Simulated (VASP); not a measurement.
# Run report: TiN, geometry relaxation (part 2 of 3)

Continued. System: TiN (Fm-3m, 2 atoms in the cell). Method: Kohn-Sham DFT of a periodic cell, LDA, VASP PAW LDA potentials, recommended, no spin polarisation (VASP 6.6.1); cutoff 350 eV, 6×6×6 k-mesh, Gaussian smearing of 0.02 eV. The structure derives from an entry of the Crystallography Open Database.

Geometry of the input (Å; fractional positions):
```
0.0000  2.1190  2.1190
2.1190  0.0000  2.1190
2.1190  2.1190  0.0000
Ti 0.0000  0.0000  0.0000
N  0.5000  0.5000  0.5000
```

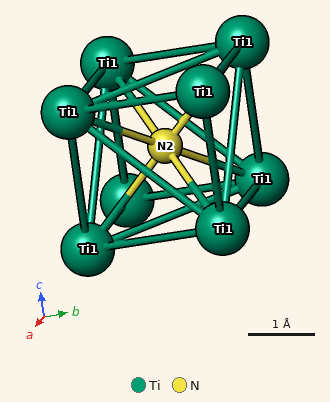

**Figure 1.** The geometry at step 2, counting from 0 (ball-and-stick view of the cell of the calculation, seen slightly off an axis; atoms are numbered from 1 in the order of the input).

Parts of OUTCAR, continued
```
  FORCE on cell =-STRESS in cart. coord.  units (eV):
  Direction    XX          YY          ZZ          XY          YZ          ZX
  --------------------------------------------------------------------------------------
  -------------------------------------------------------------------------------------
  Total       -2.7933436     -2.7933436     -2.7933436     -0.0000000      0.0000000      0.0000000
  in kB     -235.1863319   -235.1863319   -235.1863319     -0.0000000      0.0000000      0.0000000
  external PRESSURE =    -235.1863319 kB  Pullay stress =       0.0000000 kB

 VOLUME and BASIS-vectors are now :
 -----------------------------------------------------------------------------
  energy-cutoff  :      350.00
  volume of cell :       19.03
      direct lattice vectors                 reciprocal lattice vectors
     0.000000000  2.119000000  2.119000000    -0.235960359  0.235960359  0.235960359
     2.119000000  0.000000000  2.119000000     0.235960359 -0.235960359  0.235960359
     2.119000000  2.119000000  0.000000000     0.235960359  0.235960359 -0.235960359

 POSITION                                       TOTAL-FORCE (eV/Angst)
 -----------------------------------------------------------------------------------
      0.00000      0.00000      0.00000         0.000000      0.000000      0.000000
      2.11900      2.11900      2.11900        -0.000000     -0.000000     -0.000000
 -----------------------------------------------------------------------------------
    total drift:                               -0.000000      0.000000      0.000000

  FREE ENERGIE OF THE ION-ELECTRON SYSTEM (eV)
  ---------------------------------------------------
  free  energy   TOTEN  =       -21.6311344835 eV

  energy  without entropy=      -21.6303400198  energy(sigma->0) =      -21.63073725

--------------------------------------- Ionic step        2  -------------------------------------------

 number of electron      17.0000000 magnetization

------------------------ aborting loop because EDIFF is reached ----------------------------------------

  FORCE on cell =-STRESS in cart. coord.  units (eV):
  Direction    XX          YY          ZZ          XY          YZ          ZX
  --------------------------------------------------------------------------------------
  -------------------------------------------------------------------------------------
  Total        6.6513711      6.6513711      6.6513711     -0.0000000      0.0000000      0.0000000
  in kB      690.3725925    690.3725925    690.3725925     -0.0000000      0.0000000      0.0000000
  external PRESSURE =     690.3725925 kB  Pullay stress =       0.0000000 kB

 VOLUME and BASIS-vectors are now :
 -----------------------------------------------------------------------------
  energy-cutoff  :      350.00
  volume of cell :       15.44
      direct lattice vectors                 reciprocal lattice vectors
    -0.000000000  1.976223571  1.976223571    -0.253007811  0.253007811  0.253007811
     1.976223571 -0.000000000  1.976223571     0.253007811 -0.253007811  0.253007811
     1.976223571  1.976223571  0.000000000     0.253007811  0.253007811 -0.253007811

 POSITION                                       TOTAL-FORCE (eV/Angst)
 -----------------------------------------------------------------------------------
      0.00000      0.00000      0.00000        -0.000000     -0.000000      0.000000
      1.97622      1.97622      1.97622         0.000000      0.000000     -0.000000
 -----------------------------------------------------------------------------------
    total drift:                               -0.000000      0.000000      0.000000

  FREE ENERGIE OF THE ION-ELECTRON SYSTEM (eV)
  ---------------------------------------------------
  free  energy   TOTEN  =       -21.2872864414 eV

  energy  without entropy=      -21.2864919776  energy(sigma->0) =      -21.28688921

--------------------------------------- Ionic step        3  -------------------------------------------

 number of electron      16.9999996 magnetization

------------------------ aborting loop because EDIFF is reached ----------------------------------------

  FORCE on cell =-STRESS in cart. coord.  units (eV):
  Direction    XX          YY          ZZ          XY          YZ          ZX
  --------------------------------------------------------------------------------------
  -------------------------------------------------------------------------------------
  Total       -0.1318924     -0.1318924     -0.1318924      0.0000000      0.0000000      0.0000000
  in kB      -11.8739173    -11.8739173    -11.8739173      0.0000000      0.0000000      0.0000000
  external PRESSURE =     -11.8739173 kB  Pullay stress =       0.0000000 kB

 VOLUME and BASIS-vectors are now :
 -----------------------------------------------------------------------------
  energy-cutoff  :      350.00
  volume of cell :       17.80
      direct lattice vectors                 reciprocal lattice vectors
    -0.000000000  2.072217945  2.072217945    -0.241287361  0.241287361  0.241287361
     2.072217945 -0.000000000  2.072217945     0.241287361 -0.241287361  0.241287361
     2.072217945  2.072217945  0.000000000     0.241287361  0.241287361 -0.241287361

 POSITION                                       TOTAL-FORCE (eV/Angst)
 -----------------------------------------------------------------------------------
      0.00000      0.00000      0.00000         0.000000     -0.000000      0.000000
      2.07222      2.07222      2.07222        -0.000000      0.000000     -0.000000
 -----------------------------------------------------------------------------------
    total drift:                               -0.000000      0.000000      0.000000

  FREE ENERGIE OF THE ION-ELECTRON SYSTEM (eV)
  ---------------------------------------------------
  free  energy   TOTEN  =       -21.7309953005 eV

  energy  without entropy=      -21.7302008367  energy(sigma->0) =      -21.73059807

--------------------------------------- Ionic step        4  -------------------------------------------

 number of electron      16.9999996 magnetization

------------------------ aborting loop because EDIFF is reached ----------------------------------------

  FORCE on cell =-STRESS in cart. coord.  units (eV):
  Direction    XX          YY          ZZ          XY          YZ          ZX
  --------------------------------------------------------------------------------------
  -------------------------------------------------------------------------------------
  Total       -0.0232505     -0.0232505     -0.0232505      0.0000000     -0.0000000     -0.0000000
  in kB       -2.0988508     -2.0988508     -2.0988508      0.0000000     -0.0000000     -0.0000000
  external PRESSURE =      -2.0988508 kB  Pullay stress =       0.0000000 kB

 VOLUME and BASIS-vectors are now :
 -----------------------------------------------------------------------------
  energy-cutoff  :      350.00
  volume of cell :       17.75
      direct lattice vectors                 reciprocal lattice vectors
    -0.000000000  2.070351450  2.070351450    -0.241504890  0.241504890  0.241504890
     2.070351450 -0.000000000  2.070351450     0.241504890 -0.241504890  0.241504890
     2.070351450  2.070351450  0.000000000     0.241504890  0.241504890 -0.241504890

 POSITION                                       TOTAL-FORCE (eV/Angst)
 -----------------------------------------------------------------------------------
      0.00000      0.00000      0.00000        -0.000000     -0.000000     -0.000000
      2.07035      2.07035      2.07035         0.000000      0.000000      0.000000
 -----------------------------------------------------------------------------------
    total drift:                               -0.000000      0.000000      0.000000

  FREE ENERGIE OF THE ION-ELECTRON SYSTEM (eV)
  ---------------------------------------------------
  free  energy   TOTEN  =       -21.7312111828 eV

  energy  without entropy=      -21.7304167190  energy(sigma->0) =      -21.73081395

--------------------------------------- Ionic step        5  -------------------------------------------

 number of electron      16.9999995 magnetization

------------------------ aborting loop because EDIFF is reached ----------------------------------------

  FORCE on cell =-STRESS in cart. coord.  units (eV):
  Direction    XX          YY          ZZ          XY          YZ          ZX
  --------------------------------------------------------------------------------------
  -------------------------------------------------------------------------------------
  Total        0.0363734      0.0363734      0.0363734      0.0000000      0.0000000      0.0000000
  in kB        3.2881005      3.2881005      3.2881005      0.0000000      0.0000000      0.0000000
  external PRESSURE =       3.2881005 kB  Pullay stress =       0.0000000 kB

 VOLUME and BASIS-vectors are now :
 -----------------------------------------------------------------------------
  energy-cutoff  :      350.00
  volume of cell :       17.72
      direct lattice vectors                 reciprocal lattice vectors
    -0.000000000  2.069378478  2.069378478    -0.241618440  0.241618440  0.241618440
     2.069378478 -0.000000000  2.069378478     0.241618440 -0.241618440  0.241618440
     2.069378478  2.069378478  0.000000000     0.241618440  0.241618440 -0.241618440

 POSITION                                       TOTAL-FORCE (eV/Angst)
 -----------------------------------------------------------------------------------
      0.00000      0.00000      0.00000        -0.000000      0.000000     -0.000000
      2.06938      2.06938      2.06938         0.000000     -0.000000      0.000000
 -----------------------------------------------------------------------------------
    total drift:                               -0.000000      0.000000      0.000000

  FREE ENERGIE OF THE ION-ELECTRON SYSTEM (eV)
  ---------------------------------------------------
  free  energy   TOTEN  =       -21.7312013788 eV

  energy  without entropy=      -21.7304069150  energy(sigma->0) =      -21.73080415

--------------------------------------- Ionic step        6  -------------------------------------------

 number of electron      16.9999996 magnetization

------------------------ aborting loop because EDIFF is reached ----------------------------------------

  FORCE on cell =-STRESS in cart. coord.  units (eV):
  Direction    XX          YY          ZZ          XY          YZ          ZX
  --------------------------------------------------------------------------------------
  -------------------------------------------------------------------------------------
  Total       -0.0597797     -0.0597797     -0.0597797      0.0000000      0.0000000     -0.0000000
  in kB       -5.3916422     -5.3916422     -5.3916422      0.0000000      0.0000000     -0.0000000
  external PRESSURE =      -5.3916422 kB  Pullay stress =       0.0000000 kB

 VOLUME and BASIS-vectors are now :
 -----------------------------------------------------------------------------
  energy-cutoff  :      350.00
  volume of cell :       17.76
      direct lattice vectors                 reciprocal lattice vectors
     0.000000000  2.070957179  2.070957179    -0.241434253  0.241434253  0.241434253
     2.070957179  0.000000000  2.070957179     0.241434253 -0.241434253  0.241434253
     2.070957179  2.070957179  0.000000000     0.241434253  0.241434253 -0.241434253

 POSITION                                       TOTAL-FORCE (eV/Angst)
 -----------------------------------------------------------------------------------
      2.07096      0.00000      2.07096        -0.000000      0.000000      0.000000
      2.07096      2.07096      2.07096         0.000000     -0.000000     -0.000000
 -----------------------------------------------------------------------------------
    total drift:                                0.000000      0.000000      0.000000

  FREE ENERGIE OF THE ION-ELECTRON SYSTEM (eV)
  ---------------------------------------------------
  free  energy   TOTEN  =       -21.7311749257 eV

  energy  without entropy=      -21.7303804619  energy(sigma->0) =      -21.73077769

--------------------------------------- Ionic step        7  -------------------------------------------

 number of electron      16.9999996 magnetization

 Free energy of the ion-electron system (eV)
  ---------------------------------------------------
  ext. energy  EPLUGINS =         0.00000000
  ---------------------------------------------------
  free energy    TOTEN  =       -21.73121733 eV

  energy without entropy =      -21.73042287  energy(sigma->0) =      -21.73082010

 E-fermi :  12.1091     XC(G=0): -13.7773

 val. band max:       11.9656583728   @ k =   0.5000   0.3333   0.1667
 cond. band min:      12.1135777280   @ k =   0.1667   0.0000   0.0000
 fundamental gap:      0.1479193552
 Fermi energy:        12.1090717058

 k-point     1 :       0.0000    0.0000    0.0000
  band No.  band energies     occupation
      1     -44.8553      2.00000
      2     -21.1610      2.00000
      3     -21.1610      2.00000
      4     -21.1610      2.00000
      5      -5.0493      2.00000
      6      10.1411      2.00000
      7      10.1411      2.00000
      8      10.1411      2.00000
      9      11.4746      2.00000
     10      11.4746      2.00000
     11      11.4746      2.00000
     12      12.8095      0.00000

 k-point     2 :       0.1667    0.0000    0.0000
  band No.  band energies     occupation
      1     -44.8202      2.00000
      2     -21.3894      2.00000
      3     -21.1790      2.00000
      4     -21.1790      2.00000
      5      -4.4578      2.00000
      6       7.9255      2.00000
      7       8.5095      2.00000
      8       8.5095      2.00000
      9      12.1136      0.75001
     10      12.1136      0.74999
     11      12.4401      0.00000
     12      14.7697      0.00000

 k-point     3 :       0.3333    0.0000    0.0000
  band No.  band energies     occupation
      1     -44.7485      2.00000
      2     -21.8237      2.00000
      3     -21.2148      2.00000
      4     -21.2148      2.00000
      5      -3.0942      2.00000
      6       5.0895      2.00000
      7       6.9133      2.00000
      8       6.9133      2.00000
      9      13.3438      0.00000
     10      13.3438      0.00000
     11      13.6857      0.00000
     12      17.3634      0.00000

 k-point     4 :       0.5000    0.0000    0.0000
  band No.  band energies     occupation
      1     -44.7114      2.00000
      2     -22.0308      2.00000
      3     -21.2323      2.00000
      4     -21.2323      2.00000
      5      -2.2121      2.00000
      6       3.7201      2.00000
      7       6.3466      2.00000
      8       6.3466      2.00000
      9      14.0755      0.00000
     10      14.0755      0.00000
     11      14.8637      0.00000
     12      18.5561      0.00000

 k-point     5 :       0.1667    0.1667    0.0000
  band No.  band energies     occupation
      1     -44.8088      2.00000
      2     -21.3703      2.00000
      3     -21.2298      2.00000
      4     -21.2298      2.00000
      5      -4.3461      2.00000
      6       6.9526      2.00000
      7       9.1121      2.00000
      8       9.1121      2.00000
      9      10.6495      2.00000
     10      13.0879      0.00000
     11      13.3065      0.00000
     12      13.3065      0.00000

 [... the levels of 10 k-points are left out ...]

 k-point    16 :      -0.3333    0.5000    0.1667
  band No.  band energies     occupation
      1     -44.6656      2.00000
      2     -21.7697      2.00000
      3     -21.5477      2.00000
      4     -21.4581      2.00000
      5      -3.2093      2.00000
      6       6.3523      2.00000
      7       6.9879      2.00000
      8       7.0586      2.00000
      9      11.7873      2.00000
     10      14.2501      0.00000
     11      14.8717      0.00000
     12      15.4934      0.00000

------------------------ aborting loop because EDIFF is reached ----------------------------------------

  FORCE on cell =-STRESS in cart. coord.  units (eV):
  Direction    XX          YY          ZZ          XY          YZ          ZX
  --------------------------------------------------------------------------------------
  -------------------------------------------------------------------------------------
  Total       -0.0002227     -0.0002227     -0.0002227      0.0000000      0.0000000      0.0000000
  in kB       -0.0201122     -0.0201122     -0.0201122      0.0000000      0.0000000      0.0000000
  external PRESSURE =      -0.0201122 kB  Pullay stress =       0.0000000 kB

 VOLUME and BASIS-vectors are now :
 -----------------------------------------------------------------------------
  energy-cutoff  :      350.00
  volume of cell :       17.74
      direct lattice vectors                 reciprocal lattice vectors
     0.000000000  2.069975679  2.069975679    -0.241548732  0.241548732  0.241548732
     2.069975679  0.000000000  2.069975679     0.241548732 -0.241548732  0.241548732
     2.069975679  2.069975679  0.000000000     0.241548732  0.241548732 -0.241548732

 POSITION                                       TOTAL-FORCE (eV/Angst)
 -----------------------------------------------------------------------------------
      0.00000      0.00000      0.00000         0.000000      0.000000     -0.000000
      2.06998      2.06998      2.06998        -0.000000     -0.000000      0.000000
 -----------------------------------------------------------------------------------
    total drift:                               -0.000000      0.000000      0.000000

  FREE ENERGIE OF THE ION-ELECTRON SYSTEM (eV)
  ---------------------------------------------------
  free  energy   TOTEN  =       -21.7312173348 eV

  energy  without entropy=      -21.7304228710  energy(sigma->0) =      -21.73082010

 reached required accuracy - stopping structural energy minimisation
```

CONTCAR
```
TiN
   1.00000000000000
     0.0000000000000000    2.0699756792825479    2.0699756792825479
     2.0699756792825479    0.0000000000000000    2.0699756792825479
     2.0699756792825479    2.0699756792825479    0.0000000000000000
  Ti              N
     1     1
Direct
     0.0000000000000000    0.0000000000000000    0.0000000000000000
     0.5000000000000000    0.5000000000000000    0.5000000000000000

  0.00000000E+00  0.00000000E+00  0.00000000E+00
  0.00000000E+00  0.00000000E+00  0.00000000E+00
```

Trajectory as extended XYZ (Å, eV, eV/Å), 7 frames, from step=0 to step=6
```
2
Lattice="0.0000 2.1190 2.1190 2.1190 0.0000 2.1190 2.1190 2.1190 0.0000" Properties=species:S:1:pos:R:3:forces:R:3 step=0 energy=-21.63113
Ti    0.0000    0.0000    0.0000    0.0000   0.0000   0.0000
N     2.1190    2.1190    2.1190    0.0000   0.0000   0.0000
2
Lattice="-0.0000 1.9762 1.9762 1.9762 -0.0000 1.9762 1.9762 1.9762 0.0000" Properties=species:S:1:pos:R:3:forces:R:3 step=1 energy=-21.28729
Ti    0.0000    0.0000    0.0000    0.0000   0.0000   0.0000
N     1.9762    1.9762    1.9762    0.0000   0.0000   0.0000
2
Lattice="-0.0000 2.0722 2.0722 2.0722 -0.0000 2.0722 2.0722 2.0722 0.0000" Properties=species:S:1:pos:R:3:forces:R:3 step=2 energy=-21.73100
Ti    0.0000    0.0000    0.0000    0.0000   0.0000   0.0000
N     2.0722    2.0722    2.0722    0.0000   0.0000   0.0000
2
Lattice="-0.0000 2.0704 2.0704 2.0704 -0.0000 2.0704 2.0704 2.0704 0.0000" Properties=species:S:1:pos:R:3:forces:R:3 step=3 energy=-21.73121
Ti    0.0000    0.0000    0.0000    0.0000   0.0000   0.0000
N     2.0704    2.0704    2.0704    0.0000   0.0000   0.0000
2
Lattice="-0.0000 2.0694 2.0694 2.0694 -0.0000 2.0694 2.0694 2.0694 0.0000" Properties=species:S:1:pos:R:3:forces:R:3 step=4 energy=-21.73120
Ti    0.0000    0.0000    0.0000    0.0000   0.0000   0.0000
N     2.0694    2.0694    2.0694    0.0000   0.0000   0.0000
```

(Continued in part 3 of 3.)

The LDA cell relaxation behind this (2 atoms in its input) needed 14 s (wall time) on one MPI rank of Intel Xeon Platinum 8488C (Sapphire Rapids). The command was `mpirun -np 1 vasp_std > vasp.out`. The host was shared, so the time is rough.

Refining the calculation:

There is a fault in the input of the VASP run above. ENCUT = 350 eV lies below the default cutoff (ENMAX) of the N potential. An incomplete basis shows most in the stress, where it acts as a false pressure (Pulay stress), and so also in a relaxed cell. The usual choice for stresses is about 1.3 times the largest ENMAX.

So the calculation was run again with this line in the INCAR, all else as before:

```
ENCUT = 520
```

|  | first run | second run |
| --- | --- | --- |
| relaxed volume per atom (Å³) | 8.87 | 9.10 |
| relaxed length of the first cell vector (Å) | 2.927 | 2.953 |

With the change the relaxed volume per atom grows by 0.23 Å³ (2.6 %). As far as this setting goes, the second run's values are the better ones. The other settings and the input cell are as before, and weren't tested.

Both runs used VASP 6.6.1, the later one in a build with local bug fixes that don't change this comparison. The second took 7.2 s on one core of an Intel Xeon 6975P-C, on a shared host.
